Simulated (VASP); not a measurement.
**Geometry relaxation, with input and output: CaO (part 4 of 4)**

Continued. System: CaO (slab, 10 atoms in the cell). Method: Kohn-Sham DFT of a periodic cell, PBE, VASP PAW PBE potentials, recommended, no spin polarisation (VASP 6.6.1); cutoff 520 eV, 8×5×1 k-mesh, Gaussian smearing of 0.03 eV. 

Geometry of the input (Å; fractional positions):
```
3.4209  0.0000  0.0000
0.0000  4.8379  0.0000
0.0000  0.0000  11.8418
Ca 0.0000  0.0000  0.2111
Ca 0.5000  0.5000  0.3556
Ca 0.0000  0.0000  0.5000
Ca 0.5000  0.5000  0.6444
Ca 0.0000  0.0000  0.7889
O  0.0000  0.5000  0.2111
O  0.5000  0.0000  0.3556
O  0.0000  0.5000  0.5000
O  0.5000  0.0000  0.6444
O  0.0000  0.5000  0.7889
```

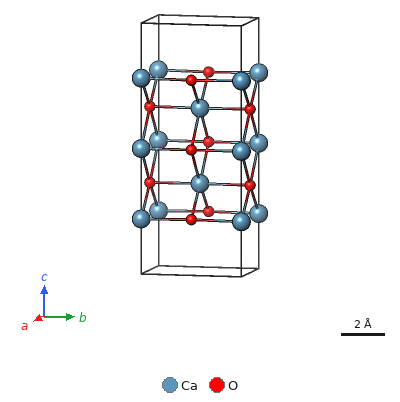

Fig. 1: The geometry at step 6, counting from 0 (ball-and-stick view of the cell of the calculation, seen slightly off an axis).

**Parts of OUTCAR, continued**
```
 k-point     5 :       0.5000    0.0000    0.0000
  band No.  band energies     occupation
      1     -38.2831      2.00000
      2     -38.2628      2.00000
      3     -37.6982      2.00000
      4     -36.4949      2.00000
      5     -36.4780      2.00000
      6     -19.8105      2.00000
      7     -19.7782      2.00000
      8     -19.5213      2.00000
      9     -19.4827      2.00000
     10     -19.1460      2.00000
     11     -19.1258      2.00000
     12     -19.1067      2.00000
     13     -18.7953      2.00000
     14     -18.7166      2.00000
     15     -18.1057      2.00000
     16     -17.9438      2.00000
     17     -17.7363      2.00000
     18     -17.7170      2.00000
     19     -17.6255      2.00000
     20     -17.5040      2.00000
     21     -15.1343      2.00000
     22     -14.8999      2.00000
     23     -14.2704      2.00000
     24     -13.4845      2.00000
     25     -13.3866      2.00000
     26      -1.8142      2.00000
     27      -1.3735      2.00000
     28      -1.2171      2.00000
     29      -1.1876      2.00000
     30      -0.7288      2.00000
     31      -0.7177      2.00000
     32      -0.5526      2.00000
     33      -0.0442      2.00000
     34       0.0122      2.00000
     35       0.2105      2.00000
     36       0.4471      2.00000
     37       0.5333      2.00000
     38       0.6638      2.00000
     39       0.7685      2.00000
     40       0.8374      2.00000
     41       4.3391      0.00000
     42       4.5779      0.00000
     43       4.5806      0.00000
     44       5.2413      0.00000
     45       5.3789      0.00000
     46       5.4223      0.00000
     47       5.5396      0.00000
     48       6.2071      0.00000

 [... the levels of 9 k-points are left out ...]

 k-point    15 :       0.5000    0.4000    0.0000
  band No.  band energies     occupation
      1     -38.2825      2.00000
      2     -38.2622      2.00000
      3     -37.6974      2.00000
      4     -36.4938      2.00000
      5     -36.4770      2.00000
      6     -19.8559      2.00000
      7     -19.8127      2.00000
      8     -19.5128      2.00000
      9     -19.4757      2.00000
     10     -19.2842      2.00000
     11     -19.2604      2.00000
     12     -19.1254      2.00000
     13     -18.8936      2.00000
     14     -18.7863      2.00000
     15     -17.9397      2.00000
     16     -17.8871      2.00000
     17     -17.8833      2.00000
     18     -17.8086      2.00000
     19     -17.6402      2.00000
     20     -17.5075      2.00000
     21     -14.7682      2.00000
     22     -14.5765      2.00000
     23     -14.0102      2.00000
     24     -13.2756      2.00000
     25     -13.1866      2.00000
     26      -2.1087      2.00000
     27      -1.8145      2.00000
     28      -1.5208      2.00000
     29      -1.3950      2.00000
     30      -1.2515      2.00000
     31      -1.1544      2.00000
     32      -0.6088      2.00000
     33      -0.5638      2.00000
     34      -0.2912      2.00000
     35      -0.1734      2.00000
     36      -0.1463      2.00000
     37       0.1472      2.00000
     38       0.2193      2.00000
     39       0.5999      2.00000
     40       0.6500      2.00000
     41       4.6055      0.00000
     42       5.2946      0.00000
     43       5.6464      0.00000
     44       5.9791      0.00000
     45       6.1115      0.00000
     46       6.4408      0.00000
     47       6.6042      0.00000
     48       6.8409      0.00000

------------------------ aborting loop because EDIFF is reached ----------------------------------------

 vacuum level on the upper side and lower side of the slab       (xc-potential included)        -1.623        -1.603

  FORCE on cell =-STRESS in cart. coord.  units (eV):
  Direction    XX          YY          ZZ          XY          YZ          ZX
  --------------------------------------------------------------------------------------
  -------------------------------------------------------------------------------------
  Total        4.9467800     -8.5769371      0.7305852      0.0000000      0.0000000      0.0000000
  in kB       40.4401446    -70.1168387      5.9725662      0.0000000      0.0000000      0.0000000
  external PRESSURE =      -7.9013760 kB  Pullay stress =       0.0000000 kB

 VOLUME and BASIS-vectors are now :
 -----------------------------------------------------------------------------
  energy-cutoff  :      520.00
  volume of cell :      195.98
      direct lattice vectors                 reciprocal lattice vectors
     3.420926020  0.000000000  0.000000000     0.292318511  0.000000000  0.000000000
     0.000000000  4.837920000  0.000000000     0.000000000  0.206700400  0.000000000
     0.000000000  0.000000000 11.841810750     0.000000000  0.000000000  0.084446545

 POSITION                                       TOTAL-FORCE (eV/Angst)
 -----------------------------------------------------------------------------------
      0.00000      0.00000      2.62097         0.000000      0.000000      0.009187
      1.71046      2.41896      4.15270         0.000000      0.000000     -0.000493
      0.00000      0.00000      5.92096         0.000000      0.000000     -0.000000
      1.71046      2.41896      7.68921         0.000000     -0.000000      0.000493
      0.00000      0.00000      9.22084         0.000000     -0.000000     -0.009187
      0.00000      2.41896      2.64116         0.000000      0.000000     -0.007373
      1.71046      0.00000      4.14691         0.000000     -0.000000     -0.005494
      0.00000      2.41896      5.92096         0.000000      0.000000     -0.000000
      1.71046      0.00000      7.69500         0.000000     -0.000000      0.005494
      0.00000      2.41896      9.20065         0.000000      0.000000      0.007373
 -----------------------------------------------------------------------------------
    total drift:                                0.000000      0.000000     -0.492014

  FREE ENERGIE OF THE ION-ELECTRON SYSTEM (eV)
  ---------------------------------------------------
  free  energy   TOTEN  =       -60.8683970097 eV

  energy  without entropy=      -60.8683970097  energy(sigma->0) =      -60.86839701

 reached required accuracy - stopping structural energy minimisation

 vacuum level on the upper side and lower side of the slab         3.004         3.025
```

**CONTCAR**
```
CaO
   1.00000000000000
     3.4209260200000000    0.0000000000000000    0.0000000000000000
     0.0000000000000000    4.8379200000000004    0.0000000000000000
     0.0000000000000000    0.0000000000000000   11.8418107500000005
  Ca              O
     5     5
Direct
     0.0000000000000000    0.0000000000000000    0.2213322568681603
     0.5000000000000000    0.5000000000000000    0.3506815075884284
     0.0000000000000000    0.0000000000000000    0.5000042699999980
     0.5000000000000000    0.5000000000000000    0.6493270424115755
     0.0000000000000000    0.0000000000000000    0.7786677431318395
     0.0000000000000000    0.5000000000000000    0.2230369868188543
     0.5000000000000000    0.0000000000000000    0.3501923319861798
     0.0000000000000000    0.5000000000000000    0.5000042699999980
     0.5000000000000000    0.0000000000000000    0.6498162180138243
     0.0000000000000000    0.5000000000000000    0.7769630131811456

  0.00000000E+00  0.00000000E+00  0.00000000E+00
  0.00000000E+00  0.00000000E+00  0.00000000E+00
  0.00000000E+00  0.00000000E+00  0.00000000E+00
  0.00000000E+00  0.00000000E+00  0.00000000E+00
  0.00000000E+00  0.00000000E+00  0.00000000E+00
  0.00000000E+00  0.00000000E+00  0.00000000E+00
  0.00000000E+00  0.00000000E+00  0.00000000E+00
  0.00000000E+00  0.00000000E+00  0.00000000E+00
  0.00000000E+00  0.00000000E+00  0.00000000E+00
  0.00000000E+00  0.00000000E+00  0.00000000E+00
```

**Trajectory as extended XYZ (Å, eV, eV/Å), 13 frames, from step=0 to step=12**
```
10
Lattice="3.4209 0.0000 0.0000 0.0000 4.8379 0.0000 0.0000 0.0000 11.8418" Properties=species:S:1:pos:R:3:forces:R:3 step=0 energy=-60.55378
Ca    0.0000    0.0000    2.5000    0.0000   0.0000   0.7697
Ca    1.7105    2.4190    4.2105    0.0000   0.0000  -0.9175
Ca    0.0000    0.0000    5.9210    0.0000   0.0000   0.0000
Ca    1.7105    2.4190    7.6314    0.0000   0.0000   0.9175
Ca    0.0000    0.0000    9.3418    0.0000   0.0000  -0.7697
O     0.0000    2.4190    2.5000    0.0000   0.0000   0.7254
O     1.7105    0.0000    4.2105    0.0000   0.0000  -0.6740
O     0.0000    2.4190    5.9210    0.0000   0.0000   0.0000
O     1.7105    0.0000    7.6314    0.0000   0.0000   0.6740
O     0.0000    2.4190    9.3418    0.0000   0.0000  -0.7254
10
Lattice="3.4209 0.0000 0.0000 0.0000 4.8379 0.0000 0.0000 0.0000 11.8418" Properties=species:S:1:pos:R:3:forces:R:3 step=1 energy=-60.74355
Ca    3.4209    0.0000    2.5371    0.0000   0.0000   0.5182
Ca    1.7105    2.4190    4.1662    0.0000   0.0000  -0.4429
Ca    0.0000    0.0000    5.9210    0.0000   0.0000   0.0000
Ca    1.7105    2.4190    7.6757    0.0000   0.0000   0.4429
Ca    0.0000    0.0000    9.3047    0.0000   0.0000  -0.5182
O     0.0000    2.4190    2.5350    0.0000   0.0000   0.5143
O     1.7105    0.0000    4.1780    0.0000   0.0000  -0.4760
O     0.0000    2.4190    5.9210    0.0000   0.0000   0.0000
O     1.7105    4.8379    7.6639    0.0000   0.0000   0.4760
O     0.0000    2.4190    9.3068    0.0000   0.0000  -0.5143
10
Lattice="3.4209 0.0000 0.0000 0.0000 4.8379 0.0000 0.0000 0.0000 11.8418" Properties=species:S:1:pos:R:3:forces:R:3 step=2 energy=-60.84817
Ca    0.0000    0.0000    2.5896    0.0000   0.0000   0.0811
Ca    1.7105    2.4190    4.1036    0.0000   0.0000   0.2711
Ca    0.0000    0.0000    5.9210    0.0000   0.0000   0.0000
Ca    1.7105    2.4190    7.7383    0.0000   0.0000  -0.2711
Ca    0.0000    0.0000    9.2522    0.0000   0.0000  -0.0811
O     0.0000    2.4190    2.5845    0.0000   0.0000   0.1118
O     1.7105    0.0000    4.1320    0.0000   0.0000  -0.1374
O     0.0000    2.4190    5.9210    0.0000   0.0000   0.0000
O     1.7105    0.0000    7.7099    0.0000   0.0000   0.1374
O     0.0000    2.4190    9.2573    0.0000   0.0000  -0.1118
10
Lattice="3.4209 0.0000 0.0000 0.0000 4.8379 0.0000 0.0000 0.0000 11.8418" Properties=species:S:1:pos:R:3:forces:R:3 step=3 energy=-60.85701
Ca    3.4209    0.0000    2.5971    0.0000   0.0000  -0.0293
Ca    1.7105    2.4190    4.1175    0.0000   0.0000   0.0978
Ca    3.4209    0.0000    5.9210    0.0000   0.0000   0.0000
Ca    1.7105    2.4190    7.7244    0.0000   0.0000  -0.0978
Ca    3.4209    0.0000    9.2447    0.0000   0.0000   0.0293
O     0.0000    2.4190    2.5937    0.0000   0.0000   0.1533
O     1.7105    0.0000    4.1213    0.0000   0.0000   0.0556
O     3.4209    2.4190    5.9210    0.0000   0.0000   0.0000
O     1.7105    4.8379    7.7206    0.0000   0.0000  -0.0556
O     3.4209    2.4190    9.2481    0.0000   0.0000  -0.1533
10
Lattice="3.4209 0.0000 0.0000 0.0000 4.8379 0.0000 0.0000 0.0000 11.8418" Properties=species:S:1:pos:R:3:forces:R:3 step=4 energy=-60.85779
Ca    0.0000    0.0000    2.6000    0.0000   0.0000  -0.0732
Ca    1.7105    2.4190    4.1229    0.0000   0.0000   0.0297
Ca    0.0000    0.0000    5.9210    0.0000   0.0000   0.0000
Ca    1.7105    2.4190    7.7190    0.0000   0.0000  -0.0297
Ca    0.0000    0.0000    9.2418    0.0000   0.0000   0.0732
O     0.0000    2.4190    2.5973    0.0000   0.0000   0.1702
O     1.7105    0.0000    4.1172    0.0000   0.0000   0.1314
O     0.0000    2.4190    5.9210    0.0000   0.0000   0.0000
O     1.7105    0.0000    7.7247    0.0000   0.0000  -0.1314
O     0.0000    2.4190    9.2445    0.0000   0.0000  -0.1702
10
Lattice="3.4209 0.0000 0.0000 0.0000 4.8379 0.0000 0.0000 0.0000 11.8418" Properties=species:S:1:pos:R:3:forces:R:3 step=5 energy=-60.86305
Ca    3.4209    0.0000    2.5987    0.0000   0.0000   0.0116
Ca    1.7105    2.4190    4.1315    0.0000   0.0000   0.0238
Ca    3.4209    0.0000    5.9210    0.0000   0.0000   0.0000
Ca    1.7105    2.4190    7.7104    0.0000   0.0000  -0.0238
Ca    3.4209    0.0000    9.2431    0.0000   0.0000  -0.0116
O     0.0000    2.4190    2.6131    0.0000   0.0000   0.0772
O     1.7105    0.0000    4.1209    0.0000   0.0000   0.1001
O     3.4209    2.4190    5.9210    0.0000   0.0000   0.0000
O     1.7105    4.8379    7.7210    0.0000   0.0000  -0.1001
O     3.4209    2.4190    9.2288    0.0000   0.0000  -0.0772
10
Lattice="3.4209 0.0000 0.0000 0.0000 4.8379 0.0000 0.0000 0.0000 11.8418" Properties=species:S:1:pos:R:3:forces:R:3 step=6 energy=-60.86465
Ca    0.0000    0.0000    2.5972    0.0000   0.0000   0.1077
Ca    1.7105    2.4190    4.1415    0.0000   0.0000   0.0171
Ca    0.0000    0.0000    5.9210    0.0000   0.0000   0.0000
Ca    1.7105    2.4190    7.7005    0.0000   0.0000  -0.0171
Ca    0.0000    0.0000    9.2446    0.0000   0.0000  -0.1077
O     0.0000    2.4190    2.6313    0.0000   0.0000  -0.0344
O     1.7105    0.0000    4.1251    0.0000   0.0000   0.0620
O     0.0000    2.4190    5.9210    0.0000   0.0000   0.0000
O     1.7105    0.0000    7.7168    0.0000   0.0000  -0.0620
O     0.0000    2.4190    9.2105    0.0000   0.0000   0.0344
10
Lattice="3.4209 0.0000 0.0000 0.0000 4.8379 0.0000 0.0000 0.0000 11.8418" Properties=species:S:1:pos:R:3:forces:R:3 step=7 energy=-60.86472
Ca    0.0000    0.0000    2.5974    0.0000   0.0000   0.0923
Ca    1.7105    2.4190    4.1400    0.0000   0.0000   0.0189
Ca    0.0000    0.0000    5.9210    0.0000   0.0000   0.0000
Ca    1.7105    2.4190    7.7019    0.0000   0.0000  -0.0189
Ca    0.0000    0.0000    9.2444    0.0000   0.0000  -0.0923
O     0.0000    2.4190    2.6286    0.0000   0.0000  -0.0224
O     1.7105    0.0000    4.1245    0.0000   0.0000   0.0657
O     0.0000    2.4190    5.9210    0.0000   0.0000   0.0000
O     1.7105    0.0000    7.7174    0.0000   0.0000  -0.0657
O     0.0000    2.4190    9.2132    0.0000   0.0000   0.0224
10
Lattice="3.4209 0.0000 0.0000 0.0000 4.8379 0.0000 0.0000 0.0000 11.8418" Properties=species:S:1:pos:R:3:forces:R:3 step=8 energy=-60.86655
Ca    3.4209    0.0000    2.6043    0.0000   0.0000   0.0669
Ca    1.7105    2.4190    4.1444    0.0000   0.0000   0.0044
Ca    3.4209    0.0000    5.9210    0.0000   0.0000   0.0000
Ca    1.7105    2.4190    7.6975    0.0000   0.0000  -0.0044
Ca    3.4209    0.0000    9.2375    0.0000   0.0000  -0.0669
O     0.0000    2.4190    2.6322    0.0000   0.0000  -0.0121
O     1.7105    0.0000    4.1310    0.0000   0.0000   0.0506
O     3.4209    2.4190    5.9210    0.0000   0.0000   0.0000
O     1.7105    0.0000    7.7109    0.0000   0.0000  -0.0506
O     3.4209    2.4190    9.2096    0.0000   0.0000   0.0121
10
Lattice="3.4209 0.0000 0.0000 0.0000 4.8379 0.0000 0.0000 0.0000 11.8418" Properties=species:S:1:pos:R:3:forces:R:3 step=9 energy=-60.86829
Ca    0.0000    0.0000    2.6220    0.0000   0.0000   0.0008
Ca    1.7105    2.4190    4.1559    0.0000   0.0000  -0.0366
Ca    0.0000    0.0000    5.9210    0.0000   0.0000   0.0000
Ca    1.7105    2.4190    7.6861    0.0000   0.0000   0.0366
Ca    0.0000    0.0000    9.2198    0.0000   0.0000  -0.0008
O     0.0000    2.4190    2.6415    0.0000   0.0000   0.0092
O     1.7105    0.0000    4.1476    0.0000   0.0000   0.0058
O     0.0000    2.4190    5.9210    0.0000   0.0000   0.0000
O     1.7105    0.0000    7.6943    0.0000   0.0000  -0.0058
O     0.0000    2.4190    9.2003    0.0000   0.0000  -0.0092
10
Lattice="3.4209 0.0000 0.0000 0.0000 4.8379 0.0000 0.0000 0.0000 11.8418" Properties=species:S:1:pos:R:3:forces:R:3 step=10 energy=-60.86831
Ca    0.0000    0.0000    2.6202    0.0000   0.0000   0.0075
Ca    1.7105    2.4190    4.1547    0.0000   0.0000  -0.0330
Ca    0.0000    0.0000    5.9210    0.0000   0.0000   0.0000
Ca    1.7105    2.4190    7.6872    0.0000   0.0000   0.0330
Ca    0.0000    0.0000    9.2216    0.0000   0.0000  -0.0075
O     0.0000    2.4190    2.6405    0.0000   0.0000   0.0072
O     1.7105    0.0000    4.1459    0.0000   0.0000   0.0104
O     0.0000    2.4190    5.9210    0.0000   0.0000   0.0000
O     1.7105    0.0000    7.6960    0.0000   0.0000  -0.0104
O     0.0000    2.4190    9.2013    0.0000   0.0000  -0.0072
10
Lattice="3.4209 0.0000 0.0000 0.0000 4.8379 0.0000 0.0000 0.0000 11.8418" Properties=species:S:1:pos:R:3:forces:R:3 step=11 energy=-60.86835
Ca    0.0000    0.0000    2.6216    0.0000   0.0000   0.0111
Ca    1.7105    2.4190    4.1512    0.0000   0.0000   0.0231
Ca    3.4209    0.0000    5.9210    0.0000   0.0000   0.0000
Ca    1.7105    2.4190    7.6907    0.0000   0.0000  -0.0231
Ca    3.4209    0.0000    9.2202    0.0000   0.0000  -0.0111
O     0.0000    2.4190    2.6416    0.0000   0.0000  -0.0181
O     1.7105    0.0000    4.1476    0.0000   0.0000  -0.0173
O     3.4209    2.4190    5.9210    0.0000   0.0000   0.0000
O     1.7105    0.0000    7.6943    0.0000   0.0000   0.0173
O     3.4209    2.4190    9.2002    0.0000   0.0000   0.0181
10
Lattice="3.4209 0.0000 0.0000 0.0000 4.8379 0.0000 0.0000 0.0000 11.8418" Properties=species:S:1:pos:R:3:forces:R:3 step=12 energy=-60.86840
Ca    0.0000    0.0000    2.6210    0.0000   0.0000   0.0092
Ca    1.7105    2.4190    4.1527    0.0000   0.0000  -0.0005
Ca    0.0000    0.0000    5.9210    0.0000   0.0000   0.0000
Ca    1.7105    2.4190    7.6892    0.0000   0.0000   0.0005
Ca    0.0000    0.0000    9.2208    0.0000   0.0000  -0.0092
O     0.0000    2.4190    2.6412    0.0000   0.0000  -0.0074
O     1.7105    0.0000    4.1469    0.0000   0.0000  -0.0055
O     0.0000    2.4190    5.9210    0.0000   0.0000   0.0000
O     1.7105    0.0000    7.6950    0.0000   0.0000   0.0055
O     0.0000    2.4190    9.2006    0.0000   0.0000   0.0074
```

**Key numbers**

```json
{"quantity": "outcome", "value": "converged"}
{"quantity": "electrons treated", "value": "80"}
{"quantity": "free energy", "value": "−60.8684 eV"}
{"quantity": "Fermi energy", "value": "1.398 eV"}
{"quantity": "gap on the k-point mesh", "value": "1.46 eV"}
{"quantity": "final volume", "value": "195.98 Å³"}
{"quantity": "largest force (length of the vector) at the end", "value": "0.009 eV/Å"}
{"quantity": "wall time", "value": "4 min (CPU time 16 min)"}
{"quantity": "peak memory", "value": "0.36 GiB"}
```

Hardware: 4 MPI ranks of Intel Xeon Platinum 8488C (Sapphire Rapids). The host was shared with other jobs.

A closer look at the VASP input:

There is a warning in the output of the VASP run above:

```
The minimum charge density times volume of the cell along the axis
of the dipole correction is larger 1E-1, which could mean that your
workfunction is not accurate as there is no field free region in
your cell. Please consider either increasing the size of your cell
along the dipole correction (vacuum dimension) or perhaps
increasing the precision of your calculation.
```

The vacuum is too thin. The density hasn't died away where the dipole correction puts its step in the potential, so the correction isn't reliable.

The run was repeated with 8 Å more vacuum around the slab, and nothing else changed.

The warning no longer appears.

|  | first run | second run |
| --- | --- | --- |
| gap on the k mesh (eV) | 1.46 | 1.97 |
| energy per atom, σ → 0 (eV) | -6.0868 | -6.0931 |

With the change the gap rises by 0.51 eV and the energy per atom falls by 0.0063 eV. As far as this setting goes, the second run's values are the better ones. The other settings are as before, and weren't tested.

Both runs used VASP 6.6.1, the later one in a build with local bug fixes that don't change this comparison. The second took 47 min on one core of an Intel Xeon Platinum 8375C, on a shared host.

The run was launched with:

```sh
cat potpaw_PBE.64/Ca_sv/POTCAR potpaw_PBE.64/O/POTCAR > POTCAR
mpirun -np 4 vasp_std > vasp.out
```
